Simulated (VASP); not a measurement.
# Geometry relaxation of GaN (part 2 of 2)

GaN (F-43m, 2 atoms in the cell); Kohn-Sham DFT of a periodic cell, LDA, VASP PAW LDA potentials, recommended, no spin polarisation (VASP 6.6.1); cutoff 350 eV, 6×6×6 k-mesh, Gaussian smearing of 0.02 eV. The structure derives from a Materials Project entry.

Geometry of the input (Å; fractional positions):
```
-0.0000  2.2069  2.2069
2.2069  0.0000  2.2069
2.2069  2.2069  -0.0000
Ga 0.0000  0.0000  0.0000
N  0.7500  0.7500  0.7500
```

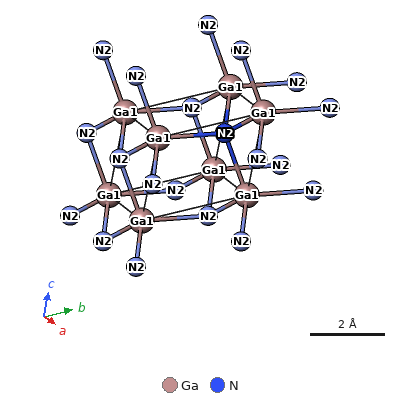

**Figure 1.** The geometry at step 1, counting from 0 (ball-and-stick view of the cell of the calculation, seen slightly off an axis; neighbours outside the cell are drawn fainter; atoms are numbered from 1 in the order of the input).

### Parts of OUTCAR, continued
```
 non-spin polarized calculation
 Gauss-broadening in eV      SIGMA  =   0.02
  energy-cutoff  :      350.00
  volume of cell :       21.50
 maximum number of plane-waves:       332
   NGX =  9   NGY =  9   NGZ =  9

--------------------------------------- Ionic step        1  -------------------------------------------

 number of electron      18.0000011 magnetization

 Free energy of the ion-electron system (eV)
  ---------------------------------------------------
  ext. energy  EPLUGINS =         0.00000000
  ---------------------------------------------------
  free energy    TOTEN  =       -13.91932625 eV

  energy without entropy =      -13.91932625  energy(sigma->0) =      -13.91932625

------------------------ aborting loop because EDIFF is reached ----------------------------------------

  FORCE on cell =-STRESS in cart. coord.  units (eV):
  Direction    XX          YY          ZZ          XY          YZ          ZX
  --------------------------------------------------------------------------------------
  -------------------------------------------------------------------------------------
  Total       -0.2864699     -0.2864699     -0.2864699     -0.0000000      0.0000000     -0.0000000
  in kB      -21.3513188    -21.3513188    -21.3513188     -0.0000000      0.0000000     -0.0000000
  external PRESSURE =     -21.3513188 kB  Pullay stress =       0.0000000 kB

 VOLUME and BASIS-vectors are now :
 -----------------------------------------------------------------------------
  energy-cutoff  :      350.00
  volume of cell :       21.50
      direct lattice vectors                 reciprocal lattice vectors
     0.000000000  2.206877797  2.206877797    -0.226564425  0.226564425  0.226564425
     2.206877797  0.000000000  2.206877797     0.226564425 -0.226564425  0.226564425
     2.206877797  2.206877797  0.000000000     0.226564425  0.226564425 -0.226564425

 POSITION                                       TOTAL-FORCE (eV/Angst)
 -----------------------------------------------------------------------------------
      0.00000      0.00000      0.00000        -0.000000     -0.000000      0.000000
      3.31032      3.31032      3.31032         0.000000      0.000000     -0.000000
 -----------------------------------------------------------------------------------
    total drift:                                0.000006      0.000006      0.000007

  FREE ENERGIE OF THE ION-ELECTRON SYSTEM (eV)
  ---------------------------------------------------
  free  energy   TOTEN  =       -13.9193262496 eV

  energy  without entropy=      -13.9193262496  energy(sigma->0) =      -13.91932625

--------------------------------------- Ionic step        2  -------------------------------------------

 number of electron      18.0000012 magnetization

------------------------ aborting loop because EDIFF is reached ----------------------------------------

  FORCE on cell =-STRESS in cart. coord.  units (eV):
  Direction    XX          YY          ZZ          XY          YZ          ZX
  --------------------------------------------------------------------------------------
  -------------------------------------------------------------------------------------
  Total        0.4591311      0.4591311      0.4591311     -0.0000000     -0.0000000     -0.0000000
  in kB       34.9394966     34.9394966     34.9394966     -0.0000000     -0.0000000     -0.0000000
  external PRESSURE =      34.9394966 kB  Pullay stress =       0.0000000 kB

 VOLUME and BASIS-vectors are now :
 -----------------------------------------------------------------------------
  energy-cutoff  :      350.00
  volume of cell :       21.05
      direct lattice vectors                 reciprocal lattice vectors
     0.000000000  2.191628197  2.191628197    -0.228140887  0.228140887  0.228140887
     2.191628197  0.000000000  2.191628197     0.228140887 -0.228140887  0.228140887
     2.191628197  2.191628197 -0.000000000     0.228140887  0.228140887 -0.228140887

 POSITION                                       TOTAL-FORCE (eV/Angst)
 -----------------------------------------------------------------------------------
      2.19163      4.38326      2.19163        -0.000000     -0.000000     -0.000000
      3.28744      3.28744      3.28744         0.000000      0.000000      0.000000
 -----------------------------------------------------------------------------------
    total drift:                                0.000006      0.000006      0.000006

  FREE ENERGIE OF THE ION-ELECTRON SYSTEM (eV)
  ---------------------------------------------------
  free  energy   TOTEN  =       -13.9175152303 eV

  energy  without entropy=      -13.9175152303  energy(sigma->0) =      -13.91751523

--------------------------------------- Ionic step        3  -------------------------------------------

 number of electron      18.0000012 magnetization

 Free energy of the ion-electron system (eV)
  ---------------------------------------------------
  ext. energy  EPLUGINS =         0.00000000
  ---------------------------------------------------
  free energy    TOTEN  =       -13.92046032 eV

  energy without entropy =      -13.92046032  energy(sigma->0) =      -13.92046032

 E-fermi :   5.9293     XC(G=0): -12.5007

 val. band max:        5.8365724777   @ k =   0.0000   0.0000   0.0000
 cond. band min:       8.0210129530   @ k =   0.0000   0.0000   0.0000
 fundamental gap:      2.1844404753
 Fermi energy:         5.9293013158

 k-point     1 :       0.0000    0.0000    0.0000
  band No.  band energies     occupation
      1     -10.6199      2.00000
      2      -7.7852      2.00000
      3      -7.7852      2.00000
      4      -7.7852      2.00000
      5      -7.3879      2.00000
      6      -7.3879      2.00000
      7       5.8366      2.00000
      8       5.8366      2.00000
      9       5.8366      2.00000
     10       8.0210      0.00000
     11      16.3976      0.00000
     12      16.3976      0.00000
     13      16.3976      0.00000

 k-point     2 :       0.1667    0.0000    0.0000
  band No.  band energies     occupation
      1     -10.2859      2.00000
      2      -7.7434      2.00000
      3      -7.7434      2.00000
      4      -7.6673      2.00000
      5      -7.3900      2.00000
      6      -7.3900      2.00000
      7       3.5352      2.00000
      8       5.5439      2.00000
      9       5.5439      2.00000
     10       9.5608      0.00000
     11      15.3557      0.00000
     12      16.7864      0.00000
     13      16.7864      0.00000

 k-point     3 :       0.3333    0.0000    0.0000
  band No.  band energies     occupation
      1      -9.7043      2.00000
      2      -7.6879      2.00000
      3      -7.6879      2.00000
      4      -7.3629      2.00000
      5      -7.3629      2.00000
      6      -6.9681      2.00000
      7       0.1915      2.00000
      8       5.0271      2.00000
      9       5.0271      2.00000
     10      10.6942      0.00000
     11      14.7478      0.00000
     12      16.7279      0.00000
     13      16.7279      0.00000

 k-point     4 :       0.5000    0.0000    0.0000
  band No.  band energies     occupation
      1      -9.5098      2.00000
      2      -7.6780      2.00000
      3      -7.6780      2.00000
      4      -7.3308      2.00000
      5      -7.3308      2.00000
      6      -6.0290      2.00000
      7      -1.7638      2.00000
      8       4.7681      2.00000
      9       4.7681      2.00000
     10      10.8612      0.00000
     11      14.8066      0.00000
     12      16.4161      0.00000
     13      16.4161      0.00000

 k-point     5 :       0.1667    0.1667    0.0000
  band No.  band energies     occupation
      1     -10.1784      2.00000
      2      -7.7009      2.00000
      3      -7.7009      2.00000
      4      -7.6949      2.00000
      5      -7.4069      2.00000
      6      -7.3643      2.00000
      7       3.7650      2.00000
      8       4.9739      2.00000
      9       4.9739      2.00000
     10      10.0389      0.00000
     11      14.5471      0.00000
     12      17.3143      0.00000
     13      17.3143      0.00000

 [... the levels of 10 k-points are left out ...]

 k-point    16 :      -0.3333    0.5000    0.1667
  band No.  band energies     occupation
      1      -9.2928      2.00000
      2      -7.6401      2.00000
      3      -7.5326      2.00000
      4      -7.4000      2.00000
      5      -7.3408      2.00000
      6      -5.2909      2.00000
      7      -0.3504      2.00000
      8       2.0237      2.00000
      9       2.0694      2.00000
     10      11.1578      0.00000
     11      14.2072      0.00000
     12      17.3834      0.00000
     13      17.6692      0.00000

------------------------ aborting loop because EDIFF is reached ----------------------------------------

  FORCE on cell =-STRESS in cart. coord.  units (eV):
  Direction    XX          YY          ZZ          XY          YZ          ZX
  --------------------------------------------------------------------------------------
  -------------------------------------------------------------------------------------
  Total       -0.0023179     -0.0023179     -0.0023179      0.0000000     -0.0000000     -0.0000000
  in kB       -0.1741329     -0.1741329     -0.1741329      0.0000000     -0.0000000     -0.0000000
  external PRESSURE =      -0.1741329 kB  Pullay stress =       0.0000000 kB

 VOLUME and BASIS-vectors are now :
 -----------------------------------------------------------------------------
  energy-cutoff  :      350.00
  volume of cell :       21.33
      direct lattice vectors                 reciprocal lattice vectors
     0.000000000  2.201048579  2.201048579    -0.227164455  0.227164455  0.227164455
     2.201048579  0.000000000  2.201048579     0.227164455 -0.227164455  0.227164455
     2.201048579  2.201048579 -0.000000000     0.227164455  0.227164455 -0.227164455

 POSITION                                       TOTAL-FORCE (eV/Angst)
 -----------------------------------------------------------------------------------
      0.00000      0.00000      0.00000         0.000000      0.000000      0.000000
      3.30157      3.30157      3.30157        -0.000000     -0.000000     -0.000000
 -----------------------------------------------------------------------------------
    total drift:                                0.000006      0.000006      0.000006

  FREE ENERGIE OF THE ION-ELECTRON SYSTEM (eV)
  ---------------------------------------------------
  free  energy   TOTEN  =       -13.9204603160 eV

  energy  without entropy=      -13.9204603160  energy(sigma->0) =      -13.92046032

 reached required accuracy - stopping structural energy minimisation
```

### CONTCAR
```
GaN
   1.00000000000000
     0.0000000000000000    2.2010485787401879    2.2010485787401879
     2.2010485787401879    0.0000000000000000    2.2010485787401879
     2.2010485787401879    2.2010485787401879   -0.0000000000000000
  Ga              N
     1     1
Direct
     0.0000000000000000    0.0000000000000000    0.0000000000000000
     0.7500000000000000    0.7500000000000000    0.7500000000000000

  0.00000000E+00  0.00000000E+00  0.00000000E+00
  0.00000000E+00  0.00000000E+00  0.00000000E+00
```

### Trajectory as extended XYZ (Å, eV, eV/Å), 3 frames, from step=0 to step=2
```
2
Lattice="0.0000 2.2069 2.2069 2.2069 0.0000 2.2069 2.2069 2.2069 0.0000" Properties=species:S:1:pos:R:3:forces:R:3 step=0 energy=-13.91933
Ga    0.0000    0.0000    0.0000    0.0000   0.0000   0.0000
N     3.3103    3.3103    3.3103    0.0000   0.0000   0.0000
2
Lattice="0.0000 2.1916 2.1916 2.1916 0.0000 2.1916 2.1916 2.1916 -0.0000" Properties=species:S:1:pos:R:3:forces:R:3 step=1 energy=-13.91752
Ga    2.1916    4.3833    2.1916    0.0000   0.0000   0.0000
N     3.2874    3.2874    3.2874    0.0000   0.0000   0.0000
2
Lattice="0.0000 2.2010 2.2010 2.2010 0.0000 2.2010 2.2010 2.2010 -0.0000" Properties=species:S:1:pos:R:3:forces:R:3 step=2 energy=-13.92046
Ga    0.0000    0.0000    0.0000    0.0000   0.0000   0.0000
N     3.3016    3.3016    3.3016    0.0000   0.0000   0.0000
```

### Key numbers

```json
{"quantity": "outcome", "value": "converged"}
{"quantity": "space group (tolerance 0.01 Å)", "value": "F-43m (216)"}
{"quantity": "electrons treated", "value": "18"}
{"quantity": "free energy", "value": "−13.9205 eV"}
{"quantity": "gap on the k-point mesh", "value": "2.18 eV"}
{"quantity": "pressure", "value": "−0.02 GPa"}
{"quantity": "final volume", "value": "21.33 Å³"}
{"quantity": "largest force (length of the vector) at the end", "value": "under 0.001 eV/Å"}
{"quantity": "final cell", "value": "a = 3.113 Å, b = 3.113 Å, c = 3.113 Å, α = 60.00°, β = 60.00°, γ = 60.00°"}
{"quantity": "wall time", "value": "3.5 s"}
{"quantity": "peak memory", "value": "0.12 GiB"}
```

Hardware used: one MPI rank of Intel Xeon 6975P-C (Granite Rapids). The host was shared with other jobs.

Follow-up:

A setting needs another look in the VASP run above. ENCUT = 350 eV lies below the default cutoff (ENMAX) of the N potential. An incomplete basis shows most in the stress, where it acts as a false pressure (Pulay stress), and so also in a relaxed cell. The usual choice for stresses is about 1.3 times the largest ENMAX.

The run was repeated with this line in the INCAR, and nothing else changed:

```
ENCUT = 520
```

|  | first run | second run |
| --- | --- | --- |
| relaxed volume per atom (Å³) | 10.66 | 11.11 |
| relaxed length of the first cell vector (Å) | 3.113 | 3.156 |
| gap on the k mesh (eV) | 2.18 | 1.94 |

With the change the relaxed volume per atom grows by 0.45 Å³ (4.2 %) and the gap falls by 0.24 eV. As far as this setting goes, the second run's values are the better ones. The other settings and the input cell are as before, and weren't tested.

Both runs used VASP 6.6.1, the later one in a build with local bug fixes that don't change this comparison. The second took 10 s on one core of an Intel Xeon 6975P-C, on a shared host.

Launch command:

```sh
cat potpaw_LDA.64/Ga_d/POTCAR potpaw_LDA.64/N/POTCAR > POTCAR
mpirun -np 1 vasp_std > vasp.out
```
